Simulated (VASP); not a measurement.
Be$_{2}$Al$_{5}$: geometry relaxation (part 1 of 3)

Be$_{2}$Al$_{5}$ (7 atoms in the cell), computed with Kohn-Sham DFT of a periodic cell, RPBE, VASP PAW PBE potentials, recommended, no spin polarisation (VASP 6.6.1).

The structure was built on a prototype by a generator; it need not be a known phase. It belongs to a series of runs on one base structure; here: xc = RPBE.

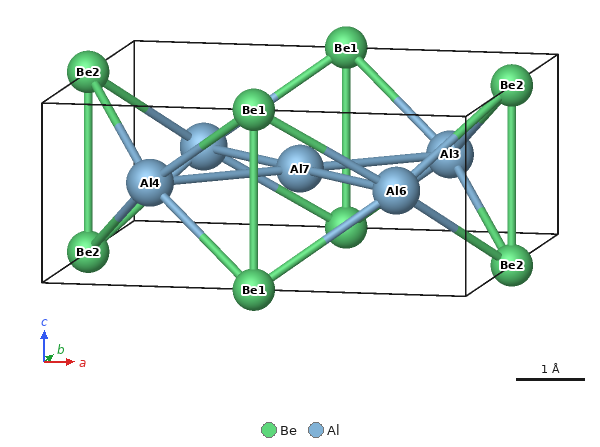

*The input geometry (ball-and-stick view of the cell of the calculation, seen slightly off an axis; atoms are numbered from 1 in the order of the input).*

Near neighbours in the crystal (not all of them lie inside the picture): Be has 8 Al at 2.66 Å and 2 Be at 2.69 Å; Al has 5 Al at 2.64 to 2.69 Å and 4 Be at 2.66 Å; Al has 6 Al at 2.64 to 2.69 Å.

INCAR:
```
ALGO = Normal
EDIFF = 1E-6
EDIFFG = -0.02
ENCUT = 600
GGA = RP
IBRION = 2
ISIF = 3
ISMEAR = -1
LASPH = T
LCHARG = F
LREAL = F
LWAVE = F
NELM = 80
NSW = 60
PREC = Accurate
SIGMA = 0.05
```

KPOINTS:
```
k-points
0
Gamma
  3 3 7
```

POSCAR:
```
Be2Al5
1.0
    6.4105600000      0.0000000000      0.0000000000
    0.0000000000      6.4105600000      0.0000000000
    0.0000000000      0.0000000000      2.6880600000
Be Al
2 5
Direct
    0.5000000000      0.0000000000      0.0000000000
    0.0000000000      0.5000000000      0.0000000000
    0.7906600000      0.7906600000      0.5000000000
    0.2093400000      0.2093400000      0.5000000000
    0.2093400000      0.7906600000      0.5000000000
    0.7906600000      0.2093400000      0.5000000000
    0.5000000000      0.5000000000      0.5000000000
```

Hardware: 1 thread of Intel Xeon (Granite Rapids), 64 GiB of memory available, shared host.

Launched with:
```bash
cat potpaw_PBE.64/Be/POTCAR potpaw_PBE.64/Al/POTCAR > POTCAR
mpirun -np 1 vasp_std > vasp.out
```

OSZICAR:
```
N       E                     dE             d eps       ncg     rms          rms(c)
DAV:   1     0.301975910903E+02    0.30198E+02   -0.73194E+03   312   0.128E+03
DAV:   2    -0.185419602457E+02   -0.48740E+02   -0.47005E+02   378   0.153E+02
DAV:   3    -0.218375878060E+02   -0.32956E+01   -0.31973E+01   465   0.382E+01
DAV:   4    -0.219345130830E+02   -0.96925E-01   -0.92809E-01   372   0.513E+00
DAV:   5    -0.219387436433E+02   -0.42306E-02   -0.41506E-02   413   0.999E-01    0.420E+00
DAV:   6    -0.218220614538E+02    0.11668E+00   -0.22028E-01   377   0.231E+00    0.237E+00
DAV:   7    -0.217916983530E+02    0.30363E-01   -0.68746E-02   387   0.146E+00    0.542E-01
DAV:   8    -0.217881935693E+02    0.35048E-02   -0.71938E-03   365   0.542E-01    0.116E-01
DAV:   9    -0.217879519688E+02    0.24160E-03   -0.71288E-04   397   0.199E-01    0.693E-02
DAV:  10    -0.217879419860E+02    0.99828E-05   -0.83266E-05   372   0.596E-02    0.142E-02
DAV:  11    -0.217879401680E+02    0.18180E-05   -0.74363E-06   342   0.196E-02    0.108E-02
DAV:  12    -0.217879398098E+02    0.35827E-06   -0.12550E-06   191   0.734E-03
   1 F= -.21787940E+02 E0= -.21770020E+02  d E =-.217879E+02
       N       E                     dE             d eps       ncg     rms          rms(c)
DAV:   1    -0.218056226335E+02   -0.17682E-01   -0.17750E-01   352   0.279E+00    0.421E-01
DAV:   2    -0.218041563141E+02    0.14663E-02   -0.39837E-03   372   0.496E-01    0.141E-01
DAV:   3    -0.218035454816E+02    0.61083E-03   -0.70703E-04   382   0.170E-01    0.694E-02
DAV:   4    -0.218033996425E+02    0.14584E-03   -0.99509E-05   357   0.623E-02    0.358E-02
DAV:   5    -0.218033825794E+02    0.17063E-04   -0.11929E-05   375   0.220E-02    0.162E-02
DAV:   6    -0.218033819348E+02    0.64466E-06   -0.79743E-07   181   0.691E-03
   2 F= -.21803382E+02 E0= -.21786640E+02  d E =-.154421E-01
       N       E                     dE             d eps       ncg     rms          rms(c)
DAV:   1    -0.218033987545E+02   -0.16175E-04   -0.20443E-04   347   0.956E-02    0.130E-02
DAV:   2    -0.218033962913E+02    0.24632E-05   -0.47238E-06   319   0.171E-02    0.461E-03
DAV:   3    -0.218033948465E+02    0.14448E-05   -0.84496E-07   171   0.604E-03    0.237E-03
DAV:   4    -0.218033941539E+02    0.69266E-06   -0.20279E-07   161   0.375E-03
   3 F= -.21803394E+02 E0= -.21786693E+02  d E =-.154543E-01
       N       E                     dE             d eps       ncg     rms          rms(c)
DAV:   1    -0.218079151053E+02   -0.45203E-02   -0.35408E-02   357   0.106E+00    0.124E-01
DAV:   2    -0.218074858001E+02    0.42931E-03   -0.10665E-03   342   0.232E-01    0.723E-02
DAV:   3    -0.218072968408E+02    0.18896E-03   -0.30306E-04   382   0.928E-02    0.176E-02
DAV:   4    -0.218072897787E+02    0.70622E-05   -0.29414E-05   350   0.345E-02    0.493E-03
DAV:   5    -0.218072896251E+02    0.15357E-06   -0.14607E-06   221   0.872E-03
   4 F= -.21807290E+02 E0= -.21793208E+02  d E =-.389547E-02
       N       E                     dE             d eps       ncg     rms          rms(c)
DAV:   1    -0.218148499290E+02   -0.75602E-02   -0.13118E-01   352   0.205E+00    0.232E-01
DAV:   2    -0.218134193335E+02    0.14306E-02   -0.34219E-03   352   0.438E-01    0.132E-01
DAV:   3    -0.218127138729E+02    0.70546E-03   -0.14147E-03   377   0.195E-01    0.182E-02
DAV:   4    -0.218127147971E+02   -0.92421E-06   -0.66625E-05   367   0.642E-02    0.884E-03
DAV:   5    -0.218127143059E+02    0.49124E-06   -0.25249E-06   281   0.126E-02
   5 F= -.21812714E+02 E0= -.21802395E+02  d E =-.932015E-02
       N       E                     dE             d eps       ncg     rms          rms(c)
DAV:   1    -0.218129692476E+02   -0.25445E-03   -0.98649E-03   357   0.566E-01    0.625E-02
DAV:   2    -0.218128635990E+02    0.10565E-03   -0.25165E-04   352   0.119E-01    0.358E-02
DAV:   3    -0.218128114924E+02    0.52107E-04   -0.11267E-04   372   0.545E-02    0.459E-03
DAV:   4    -0.218128117716E+02   -0.27920E-06   -0.50101E-06   352   0.181E-02
   6 F= -.21812812E+02 E0= -.21803081E+02  d E =-.941762E-02
       N       E                     dE             d eps       ncg     rms          rms(c)
DAV:   1    -0.218128912422E+02   -0.79750E-04   -0.15613E-03   357   0.225E-01    0.251E-02
DAV:   2    -0.218128743130E+02    0.16929E-04   -0.39682E-05   352   0.472E-02    0.139E-02
DAV:   3    -0.218128657307E+02    0.85823E-05   -0.17835E-05   372   0.217E-02    0.165E-03
DAV:   4    -0.218128657171E+02    0.13599E-07   -0.70582E-07   176   0.714E-03
   7 F= -.21812866E+02 E0= -.21802913E+02  d E =-.947156E-02
       N       E                     dE             d eps       ncg     rms          rms(c)
DAV:   1    -0.218132976590E+02   -0.43193E-03   -0.10586E-02   322   0.704E-01    0.108E-01
DAV:   2    -0.218132143786E+02    0.83280E-04   -0.23410E-04   402   0.127E-01    0.348E-02
DAV:   3    -0.218131821686E+02    0.32210E-04   -0.44480E-05   367   0.408E-02    0.178E-02
DAV:   4    -0.218131779786E+02    0.41901E-05   -0.70210E-06   347   0.171E-02    0.775E-03
DAV:   5    -0.218131785600E+02   -0.58143E-06   -0.38397E-07   171   0.516E-03
   8 F= -.21813179E+02 E0= -.21803535E+02  d E =-.312843E-03
```

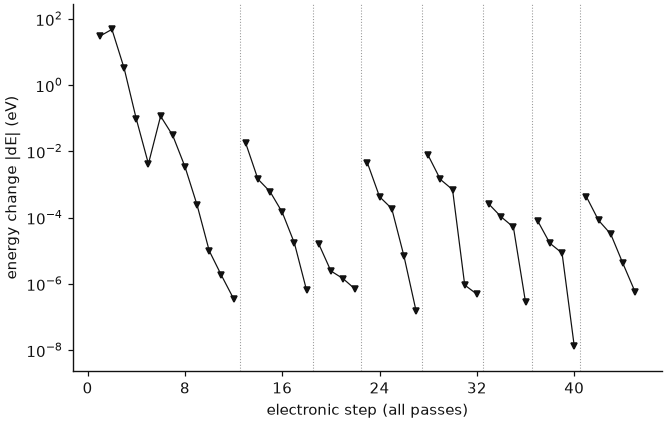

*Convergence of the self-consistent field: energy change |dE| against the electronic step. Each stretch between dotted lines is the SCF of one geometry step of a relaxation.*

The 8 ionic steps take 4 to 12 electronic steps each. The density is held fixed in the first few steps, and dE rises again when its update begins.

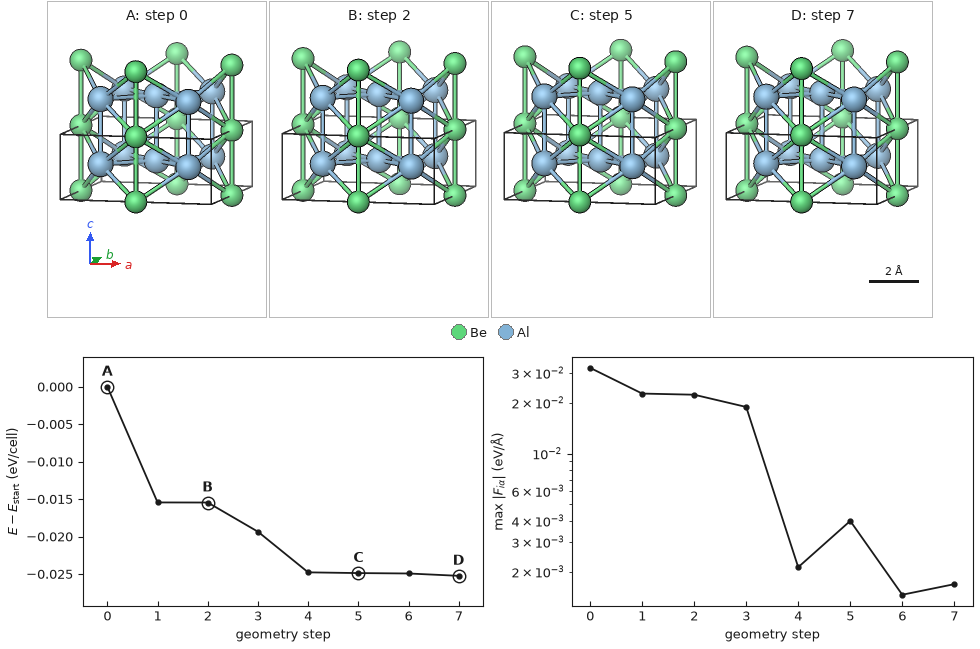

*Frames of the relaxation (ball-and-stick view of the cell of the calculation, repeated 1 × 1 × 2, seen slightly off an axis) above the curves, on which the letters mark them (steps are counted from 0).*

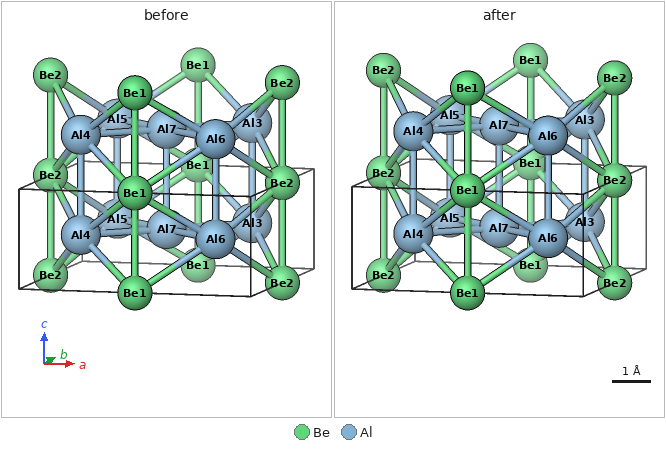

*Before (left) and after (right) the relaxation, at one scale (ball-and-stick view of the cell of the calculation, repeated 1 × 1 × 2, seen slightly off an axis).*

After 7 geometry steps the energy has fallen by 25.2 meV per cell of the calculation. The largest force component goes from 0.032 to 0.0017 eV/Å. The largest moves relative to the cell, 0.008 Å, are those of Al3, Al4, Al5 and Al6. Be stays in place. The drawn cell changes as follows: a = b 6.411 → 6.393 Å (−0.3 %), c 2.688 → 2.752 Å (+2.4 %); the volume changes by +1.8 %. Among the contacts that change: Al3–Al3 2.688 → 2.752 Å, Be1–Be1 2.688 → 2.752 Å, Al3–Al5 2.684 → 2.665 Å, Be1–Al3 2.661 → 2.673 Å. The space group stays P4/mmm (No. 123). (Atoms are counted from 1 in the order of the input.)

Parts of OUTCAR:
```
EDIFF = 1E-6
   EDIFFG = -0.02
   ENCUT = 600
   GGA = RP
   IBRION = 2
   ISIF = 3
   ISMEAR = -1
   LASPH = T
   LREAL = F
   NELM = 80
   NSW = 60
   PREC = Accurate

 ion  position               nearest neighbor table
   1  0.500  0.000  0.000-   3 2.66   4 2.66   5 2.66   6 2.66   3 2.66   4 2.66   5 2.66   6 2.66

   2  0.000  0.500  0.000-   3 2.66   4 2.66   5 2.66   6 2.66   3 2.66   4 2.66   5 2.66   6 2.66

   3  0.791  0.791  0.500-   7 2.64   2 2.66   1 2.66   1 2.66   2 2.66   6 2.68   5 2.68
   4  0.209  0.209  0.500-   7 2.64   2 2.66   1 2.66   1 2.66   2 2.66   6 2.68   5 2.68
   5  0.209  0.791  0.500-   7 2.64   2 2.66   1 2.66   1 2.66   2 2.66   4 2.68   3 2.68
   6  0.791  0.209  0.500-   7 2.64   2 2.66   1 2.66   1 2.66   2 2.66   4 2.68   3 2.68
   7  0.500  0.500  0.500-   3 2.64   4 2.64   5 2.64   6 2.64

  LATTYP: Found a simple tetragonal cell.
 ALAT       =     6.4105600000
 C/A-ratio  =     0.4193175011

  Lattice vectors:

 A1 = (   6.4105600000,   0.0000000000,   0.0000000000)
 A2 = (   0.0000000000,   6.4105600000,   0.0000000000)
 A3 = (   0.0000000000,   0.0000000000,   2.6880600000)

Analysis of symmetry for initial positions (statically):
=====================================================================
 Subroutine PRICEL returns:
 Original cell was already a primitive cell.

 Routine SETGRP: Setting up the symmetry group for a
 simple tetragonal supercell.

 Subroutine GETGRP returns: Found 16 space group operations
 (whereof 16 operations were pure point group operations)
 out of a pool of 16 trial point group operations.

The static configuration has the point symmetry D_4h.

Analysis of symmetry for dynamics (positions and initial velocities):
=====================================================================
 Subroutine PRICEL returns:
 Original cell was already a primitive cell.

 Routine SETGRP: Setting up the symmetry group for a
 simple tetragonal supercell.

 Subroutine GETGRP returns: Found 16 space group operations
 (whereof 16 operations were pure point group operations)
 out of a pool of 16 trial point group operations.

The dynamic configuration has the point symmetry D_4h.

 Subroutine INISYM returns: Found 16 space group operations
 (whereof 16 operations are pure point group operations),
 and found     1 'primitive' translations

----------------------------------------------------------------------------------------

                                     Primitive cell

  volume of cell :     110.4666

  direct lattice vectors                    reciprocal lattice vectors
     6.410560000  0.000000000  0.000000000     0.155992612  0.000000000  0.000000000
     0.000000000  6.410560000  0.000000000     0.000000000  0.155992612  0.000000000
     0.000000000  0.000000000  2.688060000     0.000000000  0.000000000  0.372015506

  length of vectors
     6.410560000  6.410560000  2.688060000     0.155992612  0.155992612  0.372015506

  position of ions in fractional coordinates (direct lattice)
     0.500000000  0.000000000  0.000000000
     0.000000000  0.500000000  0.000000000
     0.790660000  0.790660000  0.500000000
     0.209340000  0.209340000  0.500000000
     0.209340000  0.790660000  0.500000000
     0.790660000  0.209340000  0.500000000
     0.500000000  0.500000000  0.500000000

  ion indices of the primitive-cell ions
   primitive index   ion index
                 1           1
                 2           2
                 3           3
                 4           4
                 5           5
                 6           6
                 7           7

----------------------------------------------------------------------------------------

 KPOINTS: k-points

Automatic generation of k-mesh.
 Grid dimensions read from file:
 generate k-points for:    3    3    7

 Generating k-lattice:

  Cartesian coordinates                     Fractional coordinates (reciprocal lattice)
     0.051997537  0.000000000  0.000000000     0.333333333  0.000000000  0.000000000
     0.000000000  0.051997537  0.000000000     0.000000000  0.333333333  0.000000000
     0.000000000  0.000000000  0.053145072     0.000000000  0.000000000  0.142857143

  Length of vectors
     0.051997537  0.051997537  0.053145072

  Shift w.r.t. Gamma in fractional coordinates (k-lattice)
     0.000000000  0.000000000  0.000000000

 Subroutine IBZKPT returns following result:
 ===========================================

 Found     12 irreducible k-points:

 Following reciprocal coordinates:
            Coordinates               Weight
  0.000000  0.000000  0.000000      1.000000
  0.333333  0.000000  0.000000      4.000000
  0.333333  0.333333  0.000000      4.000000
  0.000000  0.000000  0.142857      2.000000
  0.333333  0.000000  0.142857      8.000000
  0.333333  0.333333  0.142857      8.000000
  0.000000  0.000000  0.285714      2.000000
  0.333333  0.000000  0.285714      8.000000
  0.333333  0.333333  0.285714      8.000000
  0.000000  0.000000  0.428571      2.000000
  0.333333  0.000000  0.428571      8.000000
  0.333333  0.333333  0.428571      8.000000
```

(Continued in part 2 of 3.)

The RPBE cell relaxation behind this (7 atoms in its input) took 39 s on one MPI rank of Intel Xeon 6975P-C (Granite Rapids). The machine was shared, so the time is rough.

Follow-up:

The output of the VASP run above holds a warning:

```
Your highest band is occupied at some k-points! Unless you are
performing a calculation for an insulator or semiconductor, without
unoccupied bands, you have included TOO FEW BANDS!! Please increase
the parameter NBANDS in file INCAR to ensure that the highest band
is unoccupied at all k-points. It is always recommended to include
a few unoccupied bands to accelerate the convergence of
molecular-dynamics runs (even for insulators or semiconductors),
since the presence of unoccupied bands improves wavefunction
prediction and helps to suppress 'band-crossings'.
```

With 13 bands the highest one wasn't always empty. A run without an empty band can't tell whether further states should be occupied, and if they should, its results are off.

The run was repeated with this line in the INCAR, all else as before:

```
NBANDS = 19
```

The warning no longer appears.

|  | first run | second run |
| --- | --- | --- |
| energy per atom, σ → 0 (eV) | -3.1148 | -3.1148 |
| relaxed length of the first cell vector (Å) | 6.393 | 6.393 |
| relaxed length of the third cell vector (Å) | 2.752 | 2.752 |

Here the values hardly move, which could only be known by checking. The table's cell vectors are those of the input file, which needn't be the axes named or drawn above.

Both runs used VASP 6.6.1, the later one in a build with local bug fixes. The second took 60 s on one core of an Intel Xeon 6975P-C, on a shared host.
